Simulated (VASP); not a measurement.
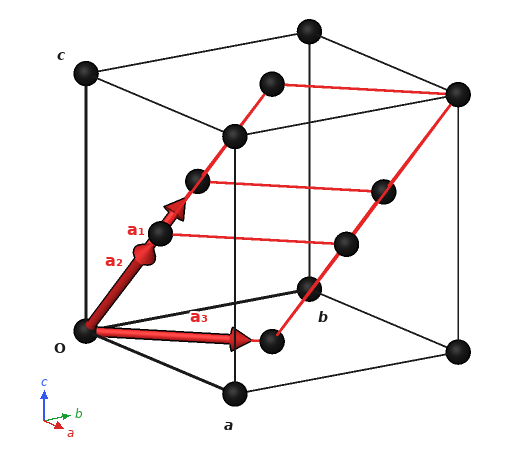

The conventional cell (thin) and a primitive cell (coloured, vectors a₁, a₂, a₃), with the lattice points alone. Crystal: SiC, the end point of a relaxation with VASP Kohn-Sham DFT of a periodic cell, PBE, VASP PAW PBE potentials, recommended in VASP. All values are computed from the atomic coordinates in the standard setting (tolerance 0.002 Å).

a = 4.236 Å, b = 4.236 Å, c = 4.236 Å, α = 90.00°, β = 90.00°, γ = 90.00°.

Q: What is the centring, and how are the primitive vectors built?

A: F, face-centred cubic, with lattice points at (0, 0, 0), (1/2, 1/2, 0), (1/2, 0, 1/2), (0, 1/2, 1/2). a₁ = 1/2 b + 1/2 c; a₂ = 1/2 a + 1/2 c; a₃ = 1/2 a + 1/2 b.

Q: Give the primitive cell's size and content.

A: Edges 2.995, 2.995, 2.995 Å; angles 60.00°, 60.00°, 60.00°; volume 19.00 Å³, 1/4 of the conventional cell; 2 of its 8 atoms.

Cost: the PBE cell relaxation behind this (2 atoms in its input) needed 5.4 s (wall time) on one MPI rank of Intel Xeon 6975P-C (Granite Rapids). The command was `mpirun -np 1 vasp_std > vasp.out`. The host was shared with other jobs.

Refining the calculation:

There is a fault in the input of the VASP run above. ENCUT = 200 eV lies below the default cutoff (ENMAX) of the C potential. An incomplete basis shows most in the stress, where it acts as a false pressure (Pulay stress), and so also in a relaxed cell. The usual choice for stresses is about 1.3 times the largest ENMAX.

The run was repeated with this line in the INCAR, and nothing else changed:

```
ENCUT = 520
```

|  | first run | second run |
| --- | --- | --- |
| relaxed volume per atom (Å³) | 9.50 | 10.50 |
| relaxed length of the first cell vector (Å) | 2.995 | 3.097 |
| gap on the k mesh (eV) | 1.18 | 1.37 |

With the change the relaxed volume per atom grows by 1.00 Å³ (11 %) and the gap rises by 0.19 eV. As far as this setting goes, the second run's values are the better ones. The other settings and the input cell are as before, and weren't tested. The table's cell vectors are those of the input file, which needn't be the axes named or drawn above.

Both runs used VASP 6.6.1, the later one in a build with local bug fixes that don't change this comparison. The second took 15 s on one core of an Intel Xeon 6975P-C, on a shared host.
